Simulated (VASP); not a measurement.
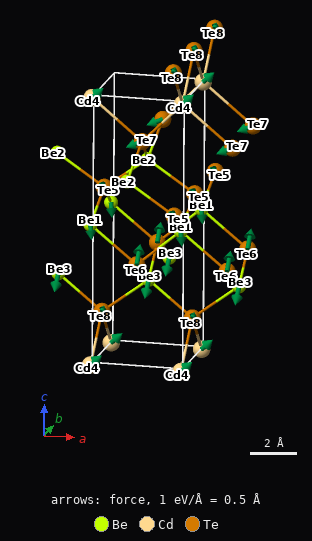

Starting geometry of solid Be3CdTe4 (a generated structure, set up in P1) with the computed forces as green arrows. Style: ball-and-stick. Shown: the cell of the calculation, slightly off an axis.

The run lets cell and atoms move.

Theory: Kohn-Sham DFT of a periodic cell, PBE, VASP PAW PBE potentials, recommended (VASP 6.6.1).

The input:
```
SYSTEM = Be3CdTe4
PREC = Normal
ENCUT = 520
EDIFF = 1E-5
ISMEAR = 0
SIGMA = 0.05
LREAL = Auto
LASPH = .TRUE.
NELM = 80
ALGO = Fast
ISIF = 3
LWAVE = .FALSE.
LCHARG = .FALSE.
GGA = PE
IBRION = 2
NSW = 110
EDIFFG = -0.03
ISYM = 0
```

Launched with:
```bash
cat potpaw_PBE.64/Be/POTCAR potpaw_PBE.64/Cd/POTCAR potpaw_PBE.64/Te/POTCAR > POTCAR
mpirun -np 1 vasp_std > vasp.out
```

**What follows when this structure is relaxed?**

It isn't relaxed: the largest force vector, on Te6, is 2.16 eV/Å. The atoms end up moving mostly along the starting forces (cosine between the two patterns 0.86). Over 18 geometry steps the energy falls by 0.701 eV per cell of the calculation. The largest force component goes from 1.5 to 0.014 eV/Å. Pressure: 1.30 GPa at the start and 0.02 GPa at the end. The atom that moves furthest relative to the cell is Be1 (0.21 Å along [3 0 −2]). Largest moves by element: Be 0.21 Å, Te 0.17 Å, Cd 0.14 Å. Cell: a 4.133 → 4.148 Å (+0.4 %), b 4.086 → 4.149 Å (+1.6 %), c 12.188 → 11.989 Å (−1.6 %), α 88.5° → 90.0°, β 90.7° → 90.0°, γ 90.7° → 90.1°. Volume +0.3 %. Some distances before and after: Be3–Te6 2.247 → 2.492 Å, Be1–Te6 2.728 → 2.488 Å, Cd4–Te7 2.609 → 2.817 Å, Cd4–Te7 (another image) 2.959 → 2.812 Å. Bond angles that change, for instance: Te6–Be1–Te6 102.5° → 113.0°, Be1–Te6–Be1 102.5° → 113.0°, Te8–Be3–Te8 105.9° → 114.3°. The space group stays P1 (No. 1).

The PBE cell relaxation behind this (8 atoms in its input) took 12 min of wall time on one MPI rank of Intel Xeon Platinum 8375C (Ice Lake). The host was shared with other jobs, which can slow a run.

A closer look at the VASP input:

There is a warning in the output of the VASP run above:

```
You have a (more or less) 'small supercell' and for smaller cells
it is recommended to use the reciprocal-space projection scheme!
The real-space optimization is not efficient for small cells and it
is also less accurate ...
Therefore, set LREAL=.FALSE. in the INCAR file.
```

LREAL = Auto evaluates the projectors on a real-space grid. That approximation is meant to save time in large cells, and LREAL = .FALSE. avoids its error.

The run was repeated with this line in the INCAR, all else as before:

```
LREAL = .FALSE.
```

The warning no longer appears.

|  | first run | second run |
| --- | --- | --- |
| relaxed length of the first cell vector (Å) | 4.148 | 4.149 |
| relaxed length of the second cell vector (Å) | 4.149 | 4.150 |
| relaxed length of the third cell vector (Å) | 11.989 | 12.009 |

Here the values hardly move, which could only be known by checking.

Both runs used VASP 6.6.1, the later one in a build with local bug fixes. The second took 292 s on one core of an Intel Xeon 6975P-C, on a shared host.
